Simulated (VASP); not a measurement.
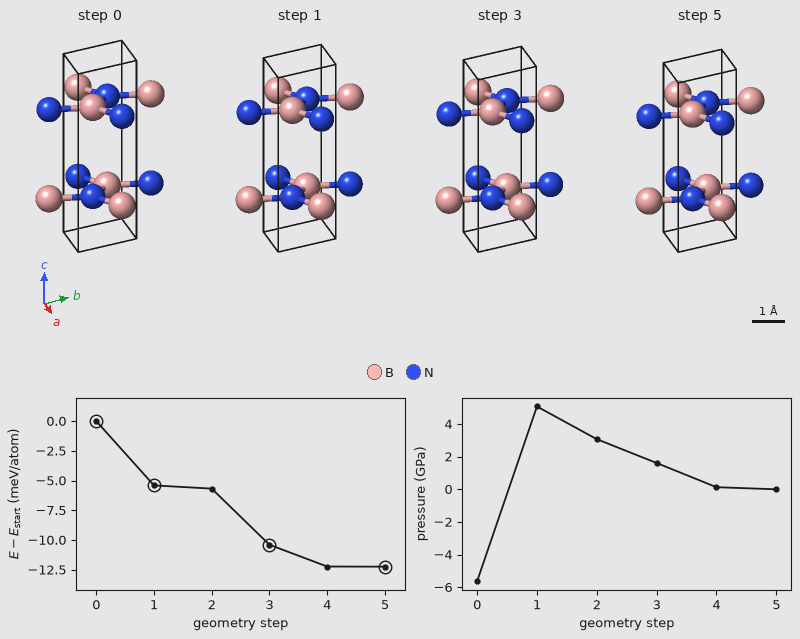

Frames of a relaxation of crystalline BN (set up in P6_3/mmc), marked on the history of the run. A ball-and-stick model of the cell of the calculation, seen slightly off an axis.

The run lets cell and atoms move.

Method: Kohn-Sham DFT of a periodic cell, LDA, VASP PAW LDA potentials, recommended (VASP 6.6.1).

The input:
```
SYSTEM = BN
PREC = Accurate
ENCUT = 350
EDIFF = 1E-7
ISMEAR = 0
SIGMA = 0.02
LREAL = .FALSE.
LASPH = .TRUE.
NELM = 80
ALGO = Normal
ISIF = 3
LWAVE = .FALSE.
LCHARG = .FALSE.
GGA = CA
IBRION = 2
NSW = 80
EDIFFG = -0.002
KPAR = 4
```

Command:
```bash
cat potpaw_LDA.64/B/POTCAR potpaw_LDA.64/N/POTCAR > POTCAR
mpirun -np 4 vasp_std > vasp.out
```

What happens along the run?

No atom moves by more than 0.005 Å relative to the cell. Cell: a = b 2.475 → 2.472 Å (−0.1 %), c 5.932 → 5.632 Å (−5.1 %). Volume −5.3 %. The space group stays P6_3/mmc (No. 194). The energy falls by 12.2 meV per atom in 5 geometry steps. All forces vanish by symmetry, so only the cell relaxes. Pressure: −5.64 GPa at the start and 0.00 GPa at the end. From step 0 to 1: volume −4.0 %, energy −5.4 meV per atom. From step 1 to 3: volume −0.3 %, energy −5.0 meV per atom. From step 3 to 5: volume −1.1 %, energy −1.8 meV per atom.

Limits of the set-up: layers or molecules are held without a dispersion correction, so any spacing between them is unreliable.

Cost: the LDA cell relaxation behind this (4 atoms in its input) took 7.9 s of wall time on 4 MPI ranks of Intel Xeon Platinum 8375C (Ice Lake). The host was shared, so the time is rough.

Checking the settings:

A setting needs another look in the VASP run above. ENCUT = 350 eV lies below the default cutoff (ENMAX) of the N potential. An incomplete basis shows most in the stress, where it acts as a false pressure (Pulay stress), and so also in a relaxed cell. The usual choice for stresses is about 1.3 times the largest ENMAX.

The run was repeated with this line in the INCAR, and nothing else changed:

```
ENCUT = 520
```

|  | first run | second run |
| --- | --- | --- |
| relaxed volume per atom (Å³) | 7.45 | 8.52 |
| relaxed length of the first cell vector (Å) | 2.472 | 2.491 |
| relaxed length of the third cell vector (Å) | 5.632 | 6.348 |
| gap on the k mesh (eV) | 4.02 | 4.19 |

With the change the relaxed volume per atom grows by 1.07 Å³ (14 %) and the gap rises by 0.17 eV. As far as this setting goes, the second run's values are the better ones. But the second run ends far from its input cell, whose plane waves it kept, so it should be relaxed again from there. The other settings and the input cell are as before, and weren't tested.

Both runs used VASP 6.6.1, the later one in a build with local bug fixes that don't change this comparison. The second took 28 s on one core of an Intel Xeon 6975P-C, on a shared host.
